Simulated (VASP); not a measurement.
## Run report: Ru, geometry relaxation (part 1 of 3)

- system: Ru (P6₃/mmc, 2 atoms in the cell)
- method: Kohn-Sham DFT of a periodic cell, PBE, VASP PAW PBE potentials, recommended, no spin polarisation (VASP 6.6.1)

The structure was built on a prototype by a generator; it need not be a known phase.

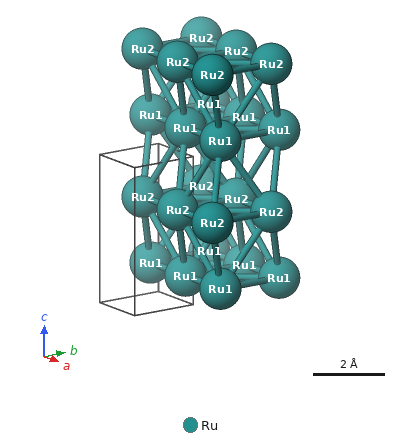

The input geometry (ball-and-stick view of the cell of the calculation, repeated 3 × 2 × 2, seen slightly off an axis; atoms are numbered from 1 in the order of the input).

## INCAR
```
  PREC = Accurate
  ENCUT = 230
  EDIFF = 1E-7
  ISMEAR = 1
  SIGMA = 0.1
  LREAL = False
  LASPH = True
  NELM = 120
  ALGO = Normal
  ISIF = 3
  LWAVE = False
  LCHARG = False
  GGA = PE
  IBRION = 2
  NSW = 40
  EDIFFG = -0.005
```

## KPOINTS
```
Automatic mesh
0
Gamma
  18 18 10
```

## POSCAR
```
Ru
1.0
    2.6900000000      0.0000000000      0.0000000000
   -1.3450000000      2.3296083400      0.0000000000
    0.0000000000      0.0000000000      4.2500000000
Ru
2
Direct
    0.3333333300      0.6666666700      0.2500000000
    0.6666666700      0.3333333300      0.7500000000
```

Machine: 1 thread of Intel Xeon (Sapphire Rapids), 256 GiB of memory available, shared host.

Run as:
```bash
cat potpaw_PBE.64/Ru_pv/POTCAR > POTCAR
mpirun -np 1 vasp_std > vasp.out
```

## OSZICAR
```
N       E                     dE             d eps       ncg     rms          rms(c)
DAV:   1     0.147481890040E+03    0.14748E+03   -0.12138E+04  9194   0.986E+02
DAV:   2    -0.166959221481E+02   -0.16418E+03   -0.16013E+03  8622   0.335E+02
DAV:   3    -0.196324527749E+02   -0.29365E+01   -0.28958E+01  8308   0.467E+01
DAV:   4    -0.196616096281E+02   -0.29157E-01   -0.29121E-01  9924   0.395E+00
DAV:   5    -0.196622731633E+02   -0.66354E-03   -0.66350E-03  9112   0.444E-01    0.183E+01
DAV:   6    -0.184121779256E+02    0.12501E+01   -0.31730E+00  8080   0.183E+01    0.510E+00
DAV:   7    -0.183183430993E+02    0.93835E-01   -0.29143E-01  8182   0.514E+00    0.111E+00
DAV:   8    -0.183103269994E+02    0.80161E-02   -0.55763E-03  8204   0.822E-01    0.149E-01
DAV:   9    -0.183102505100E+02    0.76489E-04   -0.49620E-04  9822   0.236E-01    0.428E-02
DAV:  10    -0.183102627326E+02   -0.12223E-04   -0.83233E-06  8556   0.252E-02    0.133E-02
DAV:  11    -0.183102604480E+02    0.22845E-05   -0.39816E-07  8488   0.478E-03    0.161E-03
DAV:  12    -0.183102601405E+02    0.30747E-06   -0.16621E-08  4268   0.116E-03    0.454E-04
DAV:  13    -0.183102600424E+02    0.98098E-07   -0.39234E-09  4094   0.445E-04
   1 F= -.18310260E+02 E0= -.18310039E+02  d E =-.183103E+02
       N       E                     dE             d eps       ncg     rms          rms(c)
DAV:   1    -0.259056829478E+02   -0.75954E+01   -0.18796E+02  8056   0.164E+02    0.410E+01
DAV:   2    -0.180396969271E+02    0.78660E+01   -0.19593E+01  8046   0.496E+01    0.515E+00
DAV:   3    -0.175370320326E+02    0.50266E+00   -0.18464E+00  8178   0.138E+01    0.588E+00
DAV:   4    -0.175964961076E+02   -0.59464E-01   -0.82253E-02  8184   0.210E+00    0.212E+00
DAV:   5    -0.176128453387E+02   -0.16349E-01   -0.19145E-02  9316   0.800E-01    0.229E-01
DAV:   6    -0.176126184397E+02    0.22690E-03   -0.77161E-04  9258   0.186E-01    0.605E-02
DAV:   7    -0.176126142123E+02    0.42275E-05   -0.59085E-05  8526   0.750E-02    0.157E-02
DAV:   8    -0.176126139664E+02    0.24583E-06   -0.22182E-06 10482   0.939E-03    0.606E-03
DAV:   9    -0.176126150331E+02   -0.10667E-05   -0.26207E-07  5990   0.554E-03    0.130E-03
DAV:  10    -0.176126149051E+02    0.12800E-06   -0.94156E-09  4372   0.806E-04    0.206E-04
DAV:  11    -0.176126148858E+02    0.19275E-07   -0.20302E-09  4198   0.301E-04
   2 F= -.17612615E+02 E0= -.17612525E+02  d E =0.697645E+00
       N       E                     dE             d eps       ncg     rms          rms(c)
DAV:   1    -0.248190444121E+02   -0.72064E+01   -0.14961E+02  8036   0.155E+02    0.175E+01
DAV:   2    -0.184229383166E+02    0.63961E+01   -0.17429E+01  8028   0.425E+01    0.739E+00
DAV:   3    -0.182642756509E+02    0.15866E+00   -0.10596E+00  8164   0.987E+00    0.256E+00
DAV:   4    -0.183146073978E+02   -0.50332E-01   -0.28379E-02  8368   0.122E+00    0.117E+00
DAV:   5    -0.183313817130E+02   -0.16774E-01   -0.14349E-02  8502   0.907E-01    0.187E-01
DAV:   6    -0.183313723863E+02    0.93267E-05   -0.41027E-04  9806   0.131E-01    0.467E-02
DAV:   7    -0.183313839184E+02   -0.11532E-04   -0.22409E-05  9702   0.445E-02    0.106E-02
DAV:   8    -0.183313837361E+02    0.18227E-06   -0.29415E-07  6576   0.416E-03    0.465E-03
DAV:   9    -0.183313826138E+02    0.11223E-05   -0.69922E-08  4462   0.253E-03    0.358E-04
DAV:  10    -0.183313827768E+02   -0.16304E-06   -0.92483E-09  4106   0.655E-04    0.167E-04
DAV:  11    -0.183313827890E+02   -0.12161E-07   -0.36951E-09  4062   0.392E-04
   3 F= -.18331383E+02 E0= -.18331178E+02  d E =-.211227E-01
       N       E                     dE             d eps       ncg     rms          rms(c)
DAV:   1    -0.183319108648E+02   -0.52809E-03   -0.10539E-02  8052   0.124E+00    0.193E-01
DAV:   2    -0.183314213614E+02    0.48950E-03   -0.12825E-03  8046   0.370E-01    0.322E-02
DAV:   3    -0.183314169828E+02    0.43786E-05   -0.86239E-05  8142   0.885E-02    0.182E-02
DAV:   4    -0.183314402973E+02   -0.23314E-04   -0.52447E-06  8180   0.191E-02    0.201E-03
DAV:   5    -0.183314405183E+02   -0.22100E-06   -0.30763E-07  7612   0.503E-03    0.117E-03
DAV:   6    -0.183314403531E+02    0.16518E-06   -0.26089E-08  4042   0.121E-03    0.245E-04
DAV:   7    -0.183314403870E+02   -0.33864E-07   -0.41937E-09  4036   0.529E-04
   4 F= -.18331440E+02 E0= -.18331236E+02  d E =-.211803E-01
       N       E                     dE             d eps       ncg     rms          rms(c)
DAV:   1    -0.183315103806E+02   -0.70028E-04   -0.17205E-03  8048   0.503E-01    0.779E-02
DAV:   2    -0.183314241355E+02    0.86245E-04   -0.20903E-04  8050   0.150E-01    0.131E-02
DAV:   3    -0.183314258402E+02   -0.17047E-05   -0.14154E-05  8124   0.358E-02    0.731E-03
DAV:   4    -0.183314342177E+02   -0.83776E-05   -0.86743E-07  8114   0.777E-03    0.840E-04
DAV:   5    -0.183314342670E+02   -0.49288E-07   -0.45830E-08  4056   0.211E-03
   5 F= -.18331434E+02 E0= -.18331230E+02  d E =-.211742E-01
       N       E                     dE             d eps       ncg     rms          rms(c)
DAV:   1    -0.183353159311E+02   -0.38817E-02   -0.12818E-01  8048   0.358E+00    0.489E-01
DAV:   2    -0.183316227782E+02    0.36932E-02   -0.77036E-03  8082   0.903E-01    0.136E-01
DAV:   3    -0.183312019083E+02    0.42087E-03   -0.11977E-03  8958   0.290E-01    0.488E-02
DAV:   4    -0.183311958082E+02    0.61001E-05   -0.88458E-05 11424   0.737E-02    0.163E-02
DAV:   5    -0.183311996668E+02   -0.38587E-05   -0.76964E-06  9024   0.225E-02    0.632E-03
DAV:   6    -0.183311992804E+02    0.38643E-06   -0.18268E-06  8386   0.135E-02    0.200E-03
DAV:   7    -0.183311988863E+02    0.39406E-06   -0.83667E-08  4188   0.339E-03    0.296E-04
DAV:   8    -0.183311988234E+02    0.62910E-07   -0.72252E-09  4048   0.564E-04
   6 F= -.18331199E+02 E0= -.18331032E+02  d E =0.235444E-03
       N       E                     dE             d eps       ncg     rms          rms(c)
DAV:   1    -0.183334094610E+02   -0.22106E-02   -0.59753E-02  8048   0.244E+00    0.337E-01
DAV:   2    -0.183316667094E+02    0.17428E-02   -0.35690E-03  8082   0.617E-01    0.922E-02
DAV:   3    -0.183314890877E+02    0.17762E-03   -0.54546E-04  8950   0.196E-01    0.337E-02
DAV:   4    -0.183314967915E+02   -0.77039E-05   -0.41389E-05 11470   0.494E-02    0.113E-02
DAV:   5    -0.183314978234E+02   -0.10318E-05   -0.31577E-06  9006   0.145E-02    0.382E-03
DAV:   6    -0.183314979524E+02   -0.12904E-06   -0.67780E-07  8312   0.809E-03    0.132E-03
DAV:   7    -0.183314981886E+02   -0.23617E-06   -0.34822E-08  4080   0.217E-03    0.164E-04
DAV:   8    -0.183314982301E+02   -0.41516E-07   -0.31638E-09  4042   0.391E-04
   7 F= -.18331498E+02 E0= -.18331304E+02  d E =-.639631E-04
       N       E                     dE             d eps       ncg     rms          rms(c)
DAV:   1    -0.183324211263E+02   -0.92294E-03   -0.26217E-02  8064   0.174E+00    0.253E-01
DAV:   2    -0.183314612122E+02    0.95991E-03   -0.22305E-03  8072   0.493E-01    0.574E-02
DAV:   3    -0.183314107421E+02    0.50470E-04   -0.22921E-04  8336   0.134E-01    0.265E-02
DAV:   4    -0.183314359897E+02   -0.25248E-04   -0.21245E-05 11234   0.328E-02    0.794E-03
DAV:   5    -0.183314482134E+02   -0.12224E-04   -0.16344E-06  8310   0.117E-02    0.243E-03
DAV:   6    -0.183314471162E+02    0.10972E-05   -0.40452E-07  8072   0.633E-03    0.964E-04
DAV:   7    -0.183314466028E+02    0.51344E-06   -0.18085E-08  4044   0.145E-03    0.152E-04
DAV:   8    -0.183314467293E+02   -0.12654E-06   -0.17025E-09  4036   0.329E-04    0.595E-05
DAV:   9    -0.183314467127E+02    0.16626E-07   -0.57371E-10  4036   0.150E-04
   8 F= -.18331447E+02 E0= -.18331268E+02  d E =0.515174E-04
       N       E                     dE             d eps       ncg     rms          rms(c)
DAV:   1    -0.183320011536E+02   -0.55442E-03   -0.13149E-02  8072   0.124E+00    0.178E-01
DAV:   2    -0.183315753165E+02    0.42584E-03   -0.11210E-03  8066   0.349E-01    0.407E-02
DAV:   3    -0.183315295654E+02    0.45751E-04   -0.11512E-04  8328   0.950E-02    0.185E-02
DAV:   4    -0.183315151502E+02    0.14415E-04   -0.10625E-05 11238   0.233E-02    0.556E-03
DAV:   5    -0.183315078678E+02    0.72824E-05   -0.80459E-07  8298   0.830E-03    0.182E-03
DAV:   6    -0.183315082082E+02   -0.34034E-06   -0.19836E-07  4876   0.456E-03    0.674E-04
DAV:   7    -0.183315086833E+02   -0.47512E-06   -0.14866E-08  4038   0.122E-03    0.164E-04
DAV:   8    -0.183315085542E+02    0.12913E-06   -0.25061E-09  4030   0.300E-04    0.733E-05
DAV:   9    -0.183315085777E+02   -0.23567E-07   -0.11083E-09  4020   0.216E-04
   9 F= -.18331509E+02 E0= -.18331319E+02  d E =-.103476E-04
```

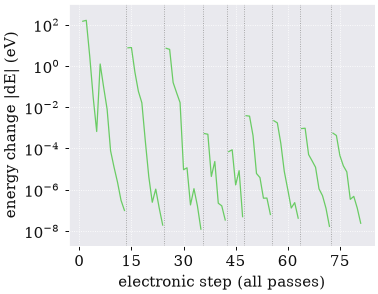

Convergence of the self-consistent field: energy change |dE| against the electronic step. Each stretch between dotted lines is the SCF of one geometry step of a relaxation. The 9 ionic steps take 5 to 13 electronic steps each. The density is held fixed in the first few steps, and dE rises again when its update begins.

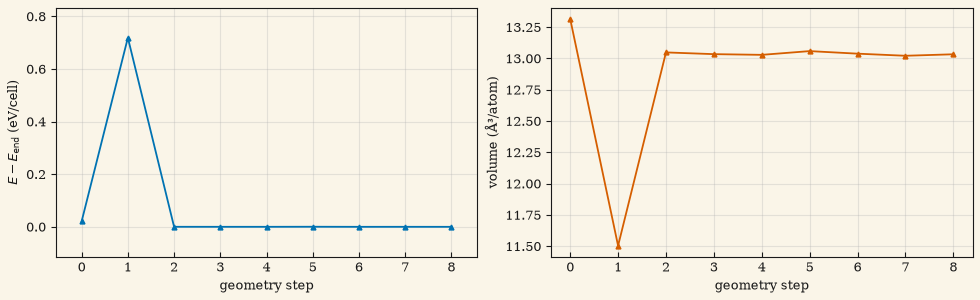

Progress of the relaxation, step by step (steps are counted from 0).

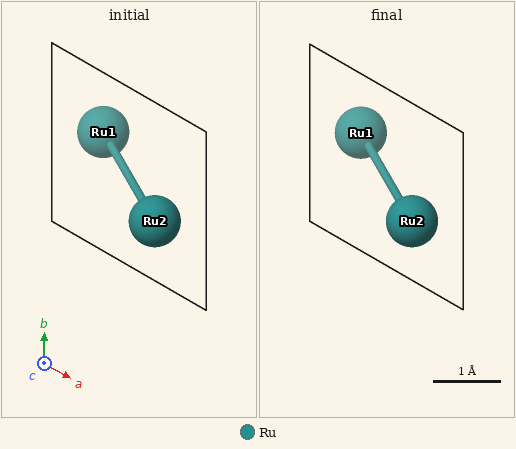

Before (left) and after (right) the relaxation, at one scale (ball-and-stick view of the cell of the calculation, along the c axis). No atom moves by more than 0.005 Å relative to the cell. The drawn cell changes as follows: a = b 2.690 → 2.669 Å (−0.8 %), c 4.250 → 4.225 Å (−0.6 %); the volume changes by −2.1 %. Among the contacts that change: Ru1–Ru1 2.690 → 2.669 Å, Ru1–Ru2 2.632 → 2.615 Å. The space group stays P6_3/mmc (No. 194). Over 8 geometry steps the energy falls by 21.2 meV per cell of the calculation. All forces vanish by symmetry, so only the cell relaxes. (Atoms are counted from 1 in the order of the input.)

## Parts of OUTCAR
```
PREC = Accurate
   ENCUT = 230
   EDIFF = 1E-7
   ISMEAR = 1
   LREAL = False
   LASPH = True
   NELM = 120
   ISIF = 3
   GGA = PE
   IBRION = 2
   NSW = 40
   EDIFFG = -0.005

 ion  position               nearest neighbor table
   1  0.333  0.667  0.250-   2 2.63   2 2.63   2 2.63   2 2.63   2 2.63   2 2.63
   2  0.667  0.333  0.750-   1 2.63   1 2.63   1 2.63   1 2.63   1 2.63   1 2.63

  LATTYP: Found a hexagonal cell.
 ALAT       =     2.6900000000
 C/A-ratio  =     1.5799256506

  Lattice vectors:

 A1 = (   2.6900000000,   0.0000000000,   0.0000000000)
 A2 = (  -1.3450000000,   2.3296083400,   0.0000000000)
 A3 = (   0.0000000000,   0.0000000000,   4.2500000000)

Analysis of symmetry for initial positions (statically):
=====================================================================
 Subroutine PRICEL returns:
 Original cell was already a primitive cell.

 Routine SETGRP: Setting up the symmetry group for a
 hexagonal supercell.

 Subroutine GETGRP returns: Found 24 space group operations
 (whereof 12 operations were pure point group operations)
 out of a pool of 24 trial point group operations.

The static configuration has the point symmetry D_3d.
 The point group associated with its full space group is D_6h.

Analysis of symmetry for dynamics (positions and initial velocities):
=====================================================================
 Subroutine PRICEL returns:
 Original cell was already a primitive cell.

 Routine SETGRP: Setting up the symmetry group for a
 hexagonal supercell.

 Subroutine GETGRP returns: Found 24 space group operations
 (whereof 12 operations were pure point group operations)
 out of a pool of 24 trial point group operations.

The dynamic configuration has the point symmetry D_3d.
 The point group associated with its full space group is D_6h.

 Subroutine INISYM returns: Found 24 space group operations
 (whereof 12 operations are pure point group operations),
 and found     1 'primitive' translations

----------------------------------------------------------------------------------------

                                     Primitive cell

  volume of cell :      26.6332

  direct lattice vectors                    reciprocal lattice vectors
     2.690000000  0.000000000  0.000000000     0.371747212  0.214628353  0.000000000
    -1.345000000  2.329608340  0.000000000     0.000000000  0.429256705  0.000000000
     0.000000000  0.000000000  4.250000000     0.000000000  0.000000000  0.235294118

  length of vectors
     2.690000000  2.690000003  4.250000000     0.429256706  0.429256705  0.235294118

  position of ions in fractional coordinates (direct lattice)
     0.333333330  0.666666670  0.250000000
     0.666666670  0.333333330  0.750000000

  ion indices of the primitive-cell ions
   primitive index   ion index
                 1           1
                 2           2

----------------------------------------------------------------------------------------

 KPOINTS: Automatic mesh

Automatic generation of k-mesh.
 Grid dimensions read from file:
 generate k-points for:   18   18   10

 Generating k-lattice:

  Cartesian coordinates                     Fractional coordinates (reciprocal lattice)
     0.020652623  0.011923797  0.000000000     0.055555556  0.000000000  0.000000000
     0.000000000  0.023847595  0.000000000     0.000000000  0.055555556  0.000000000
     0.000000000  0.000000000  0.023529412     0.000000000  0.000000000  0.100000000

  Length of vectors
     0.023847595  0.023847595  0.023529412

  Shift w.r.t. Gamma in fractional coordinates (k-lattice)
     0.000000000  0.000000000  0.000000000

 Subroutine IBZKPT returns following result:
 ===========================================

 Found    222 irreducible k-points:
```

(Continued in part 2 of 3.)

Run time: the PBE cell relaxation behind this (2 atoms in its input) took 1.8 min of wall time on one MPI rank of Intel Xeon Platinum 8488C (Sapphire Rapids). The machine was shared with other jobs.

Checking the settings:

A setting needs another look in the VASP run above. ENCUT = 230 eV lies below the default cutoff (ENMAX) of the Ru_pv potential. An incomplete basis shows most in the stress, where it acts as a false pressure (Pulay stress), and so also in a relaxed cell. The usual choice for stresses is about 1.3 times the largest ENMAX.

The run was repeated with this line in the INCAR, all else as before:

```
ENCUT = 320
```

|  | first run | second run |
| --- | --- | --- |
| relaxed volume per atom (Å³) | 13.03 | 13.70 |
| relaxed length of the first cell vector (Å) | 2.669 | 2.715 |
| relaxed length of the third cell vector (Å) | 4.225 | 4.292 |

With the change the relaxed volume per atom grows by 0.67 Å³ (5.1 %). As far as this setting goes, the second run's values are the better ones. The other settings and the input cell are as before, and weren't tested. The table's cell vectors are those of the input file, which needn't be the axes named or drawn above.

Both runs used VASP 6.6.1, the later one in a build with local bug fixes that don't change this comparison. The second took 137 s on one core of an Intel Xeon Platinum 8375C, on a shared host.
